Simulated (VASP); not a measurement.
The compound is Ga2PN (space group R3m, No. 160), taken as coordinates from a relaxation with VASP Kohn-Sham DFT of a periodic cell, LDA, VASP PAW LDA potentials, recommended in VASP 6.6.1; the starting structure was generated, so it need not be a known form of this composition.

```
Ga N P
1.0
     3.43255    0.00000    0.00000
    -1.71627    2.97267    0.00000
     0.00000    0.00000   17.06368
Ga N P
6 3 3
Cartesian
  0.0000 1.9818 2.6535
  0.0000 0.0000 0.2247
  0.0000 0.0000 8.3414
  1.7163 0.9909 5.9126
  1.7163 0.9909 14.0293
  0.0000 1.9818 11.6005
  0.0000 0.0000 2.1372
  1.7163 0.9909 7.8251
  0.0000 1.9818 13.5129
  0.0000 1.9818 4.9384
  0.0000 0.0000 10.6263
  1.7163 0.9909 16.3142
```

Bonds are taken as Ga–N below 2.3 Å and Ga–P below 2.6 Å; no other contact counts. Simplification: prune 0- and 1-connected atoms, fold 2-connected ones into links.

What net does this leave?

The result is a uninodal 4-connected, three-periodic net: Ga, N and P are 4-connected nodes. It is the dia net, known from diamond, zinc blende and cristobalite. It is a single net, without interpenetration.

```json
{"node": "Ga, N and P", "links": "4", "point symbol": "6⁶", "coordination sequence": "4 12 24 42 64 92"}
```

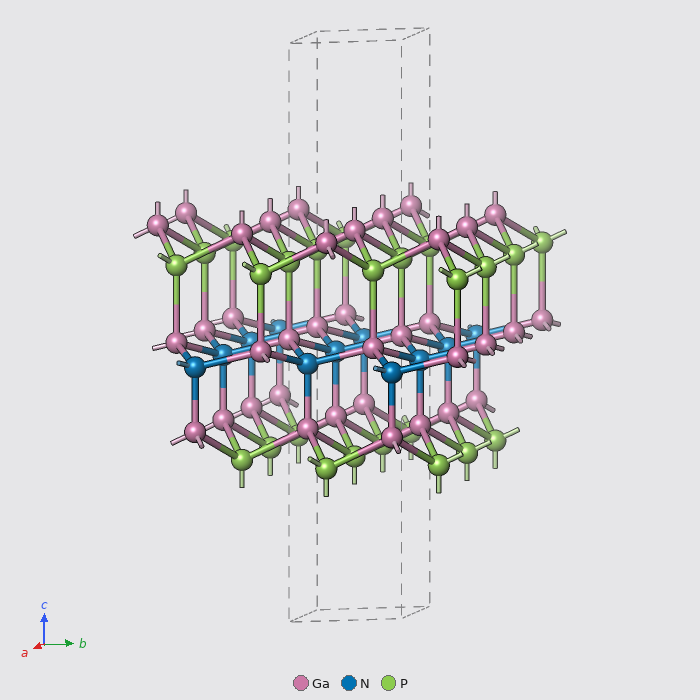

Nodes are coloured by element. Edges to nodes outside the piece are drawn as stubs.

The LDA cell relaxation behind this (4 atoms in its input) took 28 s (wall time) on one MPI rank of Intel Xeon 6975P-C (Granite Rapids). Launch command: `mpirun -np 1 vasp_std > vasp.out`. The host was shared, so the time is rough.

A closer look at the VASP input:

A setting needs another look in the VASP run above. ENCUT = 300 eV lies below the default cutoff (ENMAX) of the N potential. An incomplete basis shows most in the stress, where it acts as a false pressure (Pulay stress), and so also in a relaxed cell. The usual choice for stresses is about 1.3 times the largest ENMAX.

So the calculation was run again with this line in the INCAR, and nothing else changed:

```
ENCUT = 520
```

|  | first run | second run |
| --- | --- | --- |
| relaxed volume per atom (Å³) | 14.51 | 15.23 |
| relaxed length of the first cell vector (Å) | 3.433 | 3.491 |
| relaxed length of the third cell vector (Å) | 6.023 | 6.115 |

With the change the relaxed volume per atom grows by 0.72 Å³ (5.0 %). As far as this setting goes, the second run's values are the better ones. The other settings and the input cell are as before, and weren't tested. The table's cell vectors are those of the input file, which needn't be the axes named or drawn above.

Both runs used VASP 6.6.1, the later one in a build with local bug fixes that don't change this comparison. The second took 131 s on one core of an Intel Xeon Platinum 8259CL, on a shared host.
